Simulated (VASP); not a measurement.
SbW2: geometry relaxation (part 1 of 2)

SbW2 (Fm-3m, 3 atoms in the cell), computed with Kohn-Sham DFT of a periodic cell, PBE, VASP PAW PBE potentials, recommended, no spin polarisation (VASP 6.6.1).

The structure was made by a generator; it need not be a known phase. It belongs to a series of runs on one base structure; here: random cell by space group and Wyckoff sites (Fm-3m, No. 225).

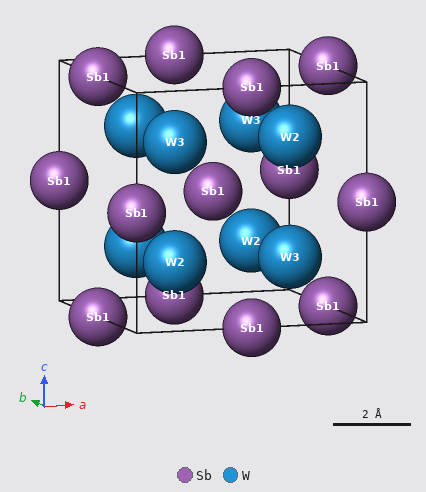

The input geometry (spheres-only view of the cell 4 times as large as that of the calculation, set on its symmetry axes, seen slightly off an axis; atoms are numbered from 1 in the order of the input).

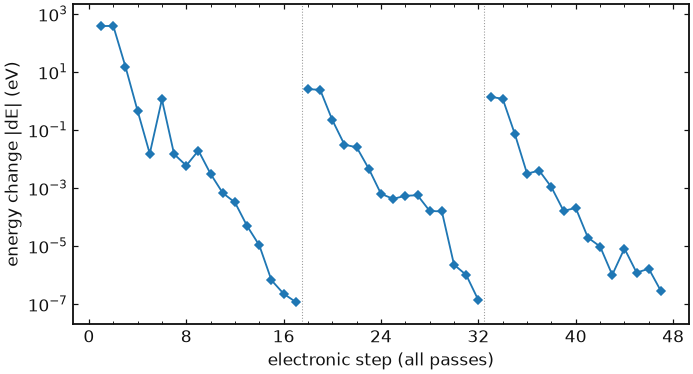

Convergence of the self-consistent field: energy change |dE| against the electronic step. Each stretch between dotted lines is the SCF of one geometry step of a relaxation. The 3 ionic steps take 15 to 17 electronic steps each. The density is held fixed in the first few steps, and dE rises again when its update begins.

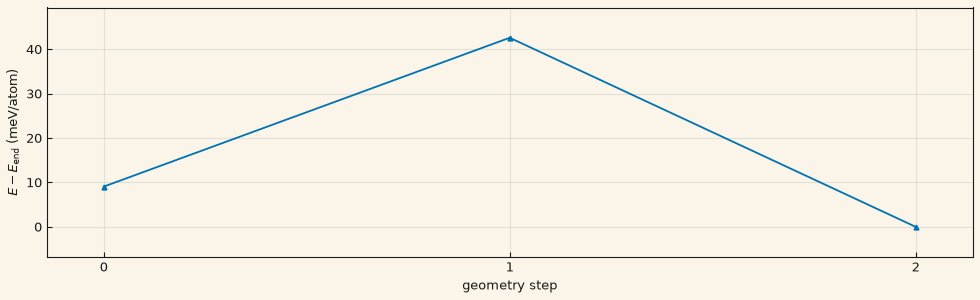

Progress of the relaxation, step by step (steps are counted from 0).

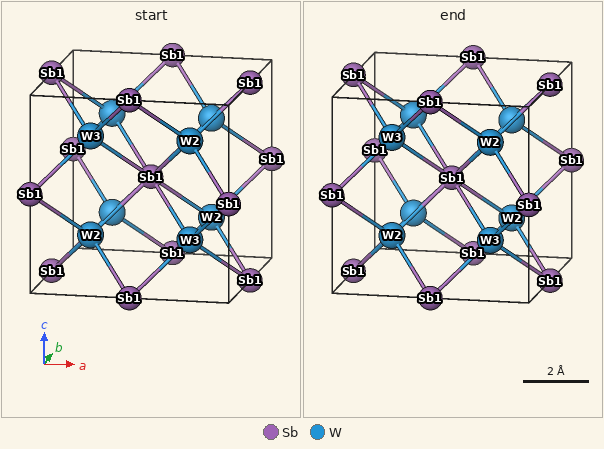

Before (left) and after (right) the relaxation, at one scale (ball-and-stick view of the cell 4 times as large as that of the calculation, set on its symmetry axes, seen slightly off an axis). No atom moves by more than 0.005 Å relative to the cell. The volume changes by −2.8 %, with a = b = c 6.327 → 6.267 Å (−0.9 %). Distances before and after: Sb1–W2 2.740 → 2.714 Å. The space group stays Fm-3m (No. 225). Over 2 geometry steps the energy falls by 9.1 meV per atom. (Atoms are counted from 1 in the order of the input.)

The input that produced these results follows, with the program's output.

INCAR:
```
PREC = Accurate
ENCUT = 600
EDIFF = 1E-6
ISMEAR = 0
SIGMA = 0.1
LREAL = False
LASPH = True
NELM = 100
ALGO = Fast
ISIF = 3
LWAVE = False
LCHARG = False
GGA = PE
IBRION = 2
NSW = 90
EDIFFG = -0.04
```

KPOINTS:
```
regular mesh
0
Gamma
  6 6 6
```

POSCAR:
```
SbW2
1.0
    0.0000000000      3.1634472000      3.1634472000
    3.1634472000      0.0000000000      3.1634472000
    3.1634472000      3.1634472000      0.0000000000
Sb W
1 2
Direct
    0.5000000000      0.5000000000      0.5000000000
    0.2500000000      0.2500000000      0.2500000000
    0.7500000000      0.7500000000      0.7500000000
```

Command:
```bash
mpirun -np 1 vasp_std > vasp.out
```

OSZICAR:
```
N       E                     dE             d eps       ncg     rms          rms(c)
DAV:   1     0.370483243536E+03    0.37048E+03   -0.20478E+04   664   0.183E+03
DAV:   2    -0.111250640243E+02   -0.38161E+03   -0.37433E+03   708   0.514E+02
DAV:   3    -0.261993069889E+02   -0.15074E+02   -0.14432E+02   812   0.957E+01
DAV:   4    -0.266493066616E+02   -0.45000E+00   -0.43477E+00   856   0.161E+01
DAV:   5    -0.266642556860E+02   -0.14949E-01   -0.14784E-01   840   0.210E+00    0.197E+01
RMM:   6    -0.255610167353E+02    0.11032E+01   -0.32644E+00   641   0.119E+01    0.749E+00
RMM:   7    -0.255754260002E+02   -0.14409E-01   -0.20966E+00   694   0.751E+00    0.141E+00
RMM:   8    -0.255696255275E+02    0.58005E-02   -0.53167E-01   642   0.493E+00    0.212E+00
RMM:   9    -0.255505063358E+02    0.19119E-01   -0.10053E-01   690   0.221E+00    0.984E-02
RMM:  10    -0.255535018135E+02   -0.29955E-02   -0.34342E-02   741   0.880E-01    0.295E-01
RMM:  11    -0.255528445009E+02    0.65731E-03   -0.43676E-03   698   0.416E-01    0.178E-01
RMM:  12    -0.255525317833E+02    0.31272E-03   -0.27492E-03   674   0.311E-01    0.251E-02
RMM:  13    -0.255525798644E+02   -0.48081E-04   -0.47673E-04   828   0.133E-01    0.999E-03
RMM:  14    -0.255525902682E+02   -0.10404E-04   -0.14037E-04   705   0.593E-02    0.242E-02
RMM:  15    -0.255525896171E+02    0.65103E-06   -0.31204E-05   673   0.296E-02    0.127E-02
RMM:  16    -0.255525893942E+02    0.22295E-06   -0.10152E-05   558   0.142E-02    0.601E-03
RMM:  17    -0.255525895097E+02   -0.11556E-06   -0.45111E-06   518   0.112E-02
   1 F= -.25552590E+02 E0= -.25541602E+02  d E =-.255526E+02
       N       E                     dE             d eps       ncg     rms          rms(c)
DAV:   1    -0.280430959088E+02   -0.24905E+01   -0.62681E+01   648   0.883E+01    0.183E+01
RMM:   2    -0.256587328080E+02    0.23844E+01   -0.62332E+00   649   0.207E+01    0.399E+00
RMM:   3    -0.254430375846E+02    0.21570E+00   -0.28504E+00   672   0.119E+01    0.432E+00
RMM:   4    -0.254734530122E+02   -0.30415E-01   -0.41775E-01   656   0.474E+00    0.236E+00
RMM:   5    -0.254485570959E+02    0.24896E-01   -0.20407E-01   683   0.357E+00    0.285E-01
RMM:   6    -0.254530480596E+02   -0.44910E-02   -0.48604E-02   764   0.155E+00    0.410E-01
RMM:   7    -0.254524305939E+02    0.61747E-03   -0.52156E-03   691   0.651E-01    0.193E-01
RMM:   8    -0.254520157825E+02    0.41481E-03   -0.25128E-03   681   0.413E-01    0.650E-02
RMM:   9    -0.254525459265E+02   -0.53014E-03   -0.51812E-03   722   0.471E-01    0.231E-01
RMM:  10    -0.254519946798E+02    0.55125E-03   -0.15902E-03   644   0.304E-01    0.978E-02
RMM:  11    -0.254521535079E+02   -0.15883E-03   -0.23331E-03   682   0.285E-01    0.845E-02
RMM:  12    -0.254520008242E+02    0.15268E-03   -0.49650E-04   640   0.175E-01    0.237E-02
RMM:  13    -0.254520030560E+02   -0.22318E-05   -0.78302E-05   713   0.649E-02    0.827E-03
RMM:  14    -0.254520040460E+02   -0.98992E-06   -0.14712E-05   594   0.225E-02    0.768E-03
RMM:  15    -0.254520041797E+02   -0.13373E-06   -0.44359E-06   489   0.131E-02
   2 F= -.25452004E+02 E0= -.25443081E+02  d E =0.100585E+00
       N       E                     dE             d eps       ncg     rms          rms(c)
DAV:   1    -0.268136214234E+02   -0.13616E+01   -0.31053E+01   708   0.655E+01    0.104E+01
RMM:   2    -0.256502455435E+02    0.11634E+01   -0.32869E+00   647   0.145E+01    0.273E+00
RMM:   3    -0.255798948581E+02    0.70351E-01   -0.15811E+00   697   0.838E+00    0.232E+00
RMM:   4    -0.255829687291E+02   -0.30739E-02   -0.21301E-01   655   0.323E+00    0.879E-01
RMM:   5    -0.255790668729E+02    0.39019E-02   -0.69654E-02   742   0.190E+00    0.260E-01
RMM:   6    -0.255801173596E+02   -0.10505E-02   -0.18449E-02   740   0.950E-01    0.258E-01
RMM:   7    -0.255799570740E+02    0.16029E-03   -0.29216E-03   733   0.442E-01    0.199E-01
RMM:   8    -0.255797561986E+02    0.20088E-03   -0.13226E-03   679   0.288E-01    0.635E-02
RMM:   9    -0.255797753725E+02   -0.19174E-04   -0.53986E-04   726   0.137E-01    0.377E-02
RMM:  10    -0.255797848295E+02   -0.94570E-05   -0.93223E-05   732   0.514E-02    0.470E-02
RMM:  11    -0.255797858281E+02   -0.99857E-06   -0.17751E-05   676   0.223E-02    0.531E-02
RMM:  12    -0.255797777588E+02    0.80692E-05   -0.67599E-05   725   0.318E-02    0.128E-02
RMM:  13    -0.255797789503E+02   -0.11914E-05   -0.69784E-06   580   0.112E-02    0.236E-02
RMM:  14    -0.255797773286E+02    0.16216E-05   -0.23973E-06   435   0.875E-03    0.902E-03
RMM:  15    -0.255797770518E+02    0.27683E-06   -0.15028E-06   384   0.537E-03
   3 F= -.25579777E+02 E0= -.25569692E+02  d E =-.271875E-01
```

Parts of OUTCAR:
```
PREC = Accurate
   ENCUT = 600
   EDIFF = 1E-6
   ISMEAR = 0
   LREAL = False
   LASPH = True
   NELM = 100
   ISIF = 3
   GGA = PE
   IBRION = 2
   NSW = 90
   EDIFFG = -0.04

 ion  position               nearest neighbor table
   1  0.500  0.500  0.500-   2 2.74   2 2.74   2 2.74   3 2.74   3 2.74   3 2.74   3 2.74   2 2.74

   2  0.250  0.250  0.250-   1 2.74   1 2.74   1 2.74   1 2.74   3 3.16   3 3.16   3 3.16   3 3.16
                             3 3.16   3 3.16
   3  0.750  0.750  0.750-   1 2.74   1 2.74   1 2.74   1 2.74   2 3.16   2 3.16   2 3.16   2 3.16
                             2 3.16   2 3.16

  LATTYP: Found a face centered cubic cell.
 ALAT       =     6.3268944000

  Lattice vectors:

 A1 = (   0.0000000000,   3.1634472000,   3.1634472000)
 A2 = (   3.1634472000,   0.0000000000,   3.1634472000)
 A3 = (   3.1634472000,   3.1634472000,   0.0000000000)

Analysis of symmetry for initial positions (statically):
=====================================================================
 Subroutine PRICEL returns:
 Original cell was already a primitive cell.

 Routine SETGRP: Setting up the symmetry group for a
 face centered cubic supercell.

 Subroutine GETGRP returns: Found 48 space group operations
 (whereof 48 operations were pure point group operations)
 out of a pool of 48 trial point group operations.

The static configuration has the point symmetry O_h .

Analysis of symmetry for dynamics (positions and initial velocities):
=====================================================================
 Subroutine PRICEL returns:
 Original cell was already a primitive cell.

 Routine SETGRP: Setting up the symmetry group for a
 face centered cubic supercell.

 Subroutine GETGRP returns: Found 48 space group operations
 (whereof 48 operations were pure point group operations)
 out of a pool of 48 trial point group operations.

The dynamic configuration has the point symmetry O_h .

 Subroutine INISYM returns: Found 48 space group operations
 (whereof 48 operations are pure point group operations),
 and found     1 'primitive' translations

----------------------------------------------------------------------------------------

                                     Primitive cell

  volume of cell :      63.3158

  direct lattice vectors                    reciprocal lattice vectors
     0.000000000  3.163447200  3.163447200    -0.158055428  0.158055428  0.158055428
     3.163447200  0.000000000  3.163447200     0.158055428 -0.158055428  0.158055428
     3.163447200  3.163447200  0.000000000     0.158055428  0.158055428 -0.158055428

  length of vectors
     4.473789934  4.473789934  4.473789934     0.273760031  0.273760031  0.273760031

  position of ions in fractional coordinates (direct lattice)
     0.500000000  0.500000000  0.500000000
     0.250000000  0.250000000  0.250000000
     0.750000000  0.750000000  0.750000000

  ion indices of the primitive-cell ions
   primitive index   ion index
                 1           1
                 2           2
                 3           3

----------------------------------------------------------------------------------------

 KPOINTS: regular mesh

Automatic generation of k-mesh.
 Grid dimensions read from file:
 generate k-points for:    6    6    6

 Generating k-lattice:

  Cartesian coordinates                     Fractional coordinates (reciprocal lattice)
    -0.026342571  0.026342571  0.026342571     0.166666667  0.000000000  0.000000000
     0.026342571 -0.026342571  0.026342571     0.000000000  0.166666667  0.000000000
     0.026342571  0.026342571 -0.026342571     0.000000000  0.000000000  0.166666667

  Length of vectors
     0.045626672  0.045626672  0.045626672

  Shift w.r.t. Gamma in fractional coordinates (k-lattice)
     0.000000000  0.000000000  0.000000000

 Subroutine IBZKPT returns following result:
 ===========================================

 Found     16 irreducible k-points:

 Following reciprocal coordinates:
            Coordinates               Weight
  0.000000  0.000000  0.000000      1.000000
  0.166667  0.000000  0.000000      8.000000
  0.333333  0.000000  0.000000      8.000000
  0.500000  0.000000  0.000000      4.000000
  0.166667  0.166667  0.000000      6.000000
  0.333333  0.166667  0.000000     24.000000
  0.500000  0.166667  0.000000     24.000000
 -0.333333  0.166667  0.000000     24.000000
 -0.166667  0.166667  0.000000     12.000000
  0.333333  0.333333  0.000000      6.000000
  0.500000  0.333333  0.000000     24.000000
 -0.333333  0.333333  0.000000     12.000000
  0.500000  0.500000  0.000000      3.000000
  0.500000  0.333333  0.166667     24.000000
 -0.333333  0.333333  0.166667     24.000000
 -0.333333  0.500000  0.166667     12.000000
   k-points           NKPTS =     16   k-points in BZ     NKDIM =     16   number of bands    NBANDS=     20
   number of dos      NEDOS =    301   number of ions     NIONS =      3
   total plane-waves  NPLWV =  46656
   dimension x,y,z NGX =    36 NGY =   36 NGZ =   36
   dimension x,y,z NGXF=    72 NGYF=   72 NGZF=   72
   ions per type =               1   2
   NGX,Y,Z   is equivalent  to a cutoff of  13.38, 13.38, 13.38 a.u.
   NGXF,Y,Z  is equivalent  to a cutoff of  26.76, 26.76, 26.76 a.u.
 SYSTEM =  unknown system
   PREC   = accura    normal or accurate (medium, high low for compatibility)
   ISTART =      0    job   : 0-new  1-cont  2-samecut
   ICHARG =      2    charge: 1-file 2-atom 10-const
   ISPIN  =      1    spin polarized calculation?
   LNONCOLLINEAR =      F non collinear calculations
   LSORBIT =      F    spin-orbit coupling
   LASPH  =      T    aspherical Exc in radial PAW
   ENCUT  =  600.0 eV  44.10 Ry    6.64 a.u.   8.94  8.94  8.94*2*pi/ulx,y,z
   NELM   =    100;   NELMIN=  2; NELMDL= -5     # of ELM steps
   EDIFF  = 0.1E-05   stopping-criterion for ELM
   LREAL  =      F    real-space projection
   EDIFFG = -.4E-01   stopping-criterion for IOM
   NSW    =     90    number of steps for IOM
   IBRION =      2    ionic relax: 0-MD 1-quasi-New 2-CG
   NFREE  =      1    steps in history (QN), initial steepest desc. (CG)
   ISIF   =      3    stress and relaxation
   ISYM   =      2    0-nonsym 1-usesym 2-fastsym
   POTIM  = 0.5000    time-step for ionic-motion
   TEBEG  =    0.0;   TEEND  =   0.0 temperature during run
   PSTRESS=    0.0 pullay stress
   NELECT =      33.0000    total number of electrons
   NUPDOWN=      -1.0000    fix difference up-down
   EMIN   =  10.00;   EMAX   =-10.00  energy-range for DOS
   EFERMI =   0.00;   METHOD = LEGACY
   ISMEAR =     0;   SIGMA  =   0.10  broadening in eV -4-tet -1-fermi 0-gaus
   EFERMI_NEDOS =   21; number of points for ismear=-14 and -15
   IALGO  =     68    algorithm
   IMIX   =      4    mixing-type and parameters
     AMIX     =   0.40;   BMIX     =  1.00
     AMIX_MAG =   1.60;   BMIX_MAG =  1.00
  volume/ion in A,a.u.               =      21.11       142.43
  Fermi-wavevector in a.u.,A,eV,Ry     =   1.317475  2.489666 23.616164  1.735739
  Thomas-Fermi vector in A             =   2.447513
   LORBIT       =      0    0 simple, 1 ext, 2 COOP (PROOUT), +10 PAW based schemes
   GGA     = PE    functional components
   LHFCALC =     F    Hartree Fock is set to
   AEXX    =    0.0000 exact exchange contribution
   IVDW    =     0    specifies the selected vdW correction
   LEPSILON=     F    determine dielectric tensor
   LRPA    =     F    only Hartree local field effects (RPA)
 conjugate gradient relaxation of ions
 non-spin polarized calculation
 RMM-DIIS sequential band-by-band and
 Gauss-broadening in eV      SIGMA  =   0.10
  energy-cutoff  :      600.00
  volume of cell :       63.32
 maximum number of plane-waves:      2126
   NGX = 17   NGY = 17   NGZ = 17

--------------------------------------- Ionic step        1  -------------------------------------------

 number of electron      33.0000003 magnetization

 Free energy of the ion-electron system (eV)
  ---------------------------------------------------
  Ewald energy   TEWEN  =     -2917.33687782
  -Hartree energ DENC   =      -797.35055094
  -exchange      EXHF   =         0.00000000
  -V(xc)+E(xc)   XCENC  =        66.89929662
  PAW double counting   =      4508.84358661    -4417.10016117
  entropy T*S    EENTRO =        -0.02197586
  eigenvalues    EBANDS =      -522.72202014
  Solvation  Ediel_sol  =         0.00000000
  ext. energy  EPLUGINS =         0.00000000
  ---------------------------------------------------
  free energy    TOTEN  =       -25.55258951 eV

  energy without entropy =      -25.53061365  energy(sigma->0) =      -25.54160158

------------------------ aborting loop because EDIFF is reached ----------------------------------------

  FORCE on cell =-STRESS in cart. coord.  units (eV):
  Direction    XX          YY          ZZ          XY          YZ          ZX
  --------------------------------------------------------------------------------------
  Ewald    -972.44615  -972.44615  -972.44615    -0.00000    -0.00000    -0.00000
  Hartree   265.78788   265.78788   265.78788     0.00000     0.00000     0.00000
  E(xc)    -153.39691  -153.39691  -153.39691     0.00000     0.00000     0.00000
  Local     109.97771   109.97771   109.97771    -0.00000    -0.00000    -0.00000
  n-local    70.03264    72.21540    71.76469    -1.67121     1.97360    -2.00795
  augment   116.16095   116.16095   116.16095     0.00000     0.00000     0.00000
  Kinetic   387.62763   387.51925   390.69178    -1.28027     0.18032    -0.54252
  Fock        0.00000     0.00000     0.00000     0.00000     0.00000     0.00000
  -------------------------------------------------------------------------------------
  Total       -1.8367504     -1.8367504     -1.8367504      0.0000000      0.0000000      0.0000000
  in kB      -46.4781625    -46.4781625    -46.4781625      0.0000000      0.0000000      0.0000000
  external PRESSURE =     -46.4781625 kB  Pullay stress =       0.0000000 kB

 VOLUME and BASIS-vectors are now :
 -----------------------------------------------------------------------------
  energy-cutoff  :      600.00
  volume of cell :       63.32
      direct lattice vectors                 reciprocal lattice vectors
     0.000000000  3.163447200  3.163447200    -0.158055428  0.158055428  0.158055428
     3.163447200  0.000000000  3.163447200     0.158055428 -0.158055428  0.158055428
     3.163447200  3.163447200  0.000000000     0.158055428  0.158055428 -0.158055428

 POSITION                                       TOTAL-FORCE (eV/Angst)
```

(Continued in part 2 of 2.)

Time and hardware: the PBE cell relaxation behind this (3 atoms in its input) took 96 s of wall time on one MPI rank of Intel Xeon Platinum 8559C (Emerald Rapids). The host was shared with other jobs.

Checking the settings:

There is a warning in the output of the VASP run above:

```
Your highest band is occupied at some k-points! Unless you are
performing a calculation for an insulator or semiconductor, without
unoccupied bands, you have included TOO FEW BANDS!! Please increase
the parameter NBANDS in file INCAR to ensure that the highest band
is unoccupied at all k-points. It is always recommended to include
a few unoccupied bands to accelerate the convergence of
molecular-dynamics runs (even for insulators or semiconductors),
since the presence of unoccupied bands improves wavefunction
prediction and helps to suppress 'band-crossings'.
```

With 20 bands the highest one wasn't always empty. A run without an empty band can't tell whether further states should be occupied, and if they should, its results are off.

So the calculation was run again with this line in the INCAR, and nothing else changed:

```
NBANDS = 28
```

The warning no longer appears.

|  | first run | second run |
| --- | --- | --- |
| energy per atom, σ → 0 (eV) | -8.5232 | -8.5232 |

Here the values hardly move, which could only be known by checking.

Both runs used VASP 6.6.1, the later one in a build with local bug fixes. The second took 45 s on one core of an Intel Xeon 6975P-C, on a shared host.
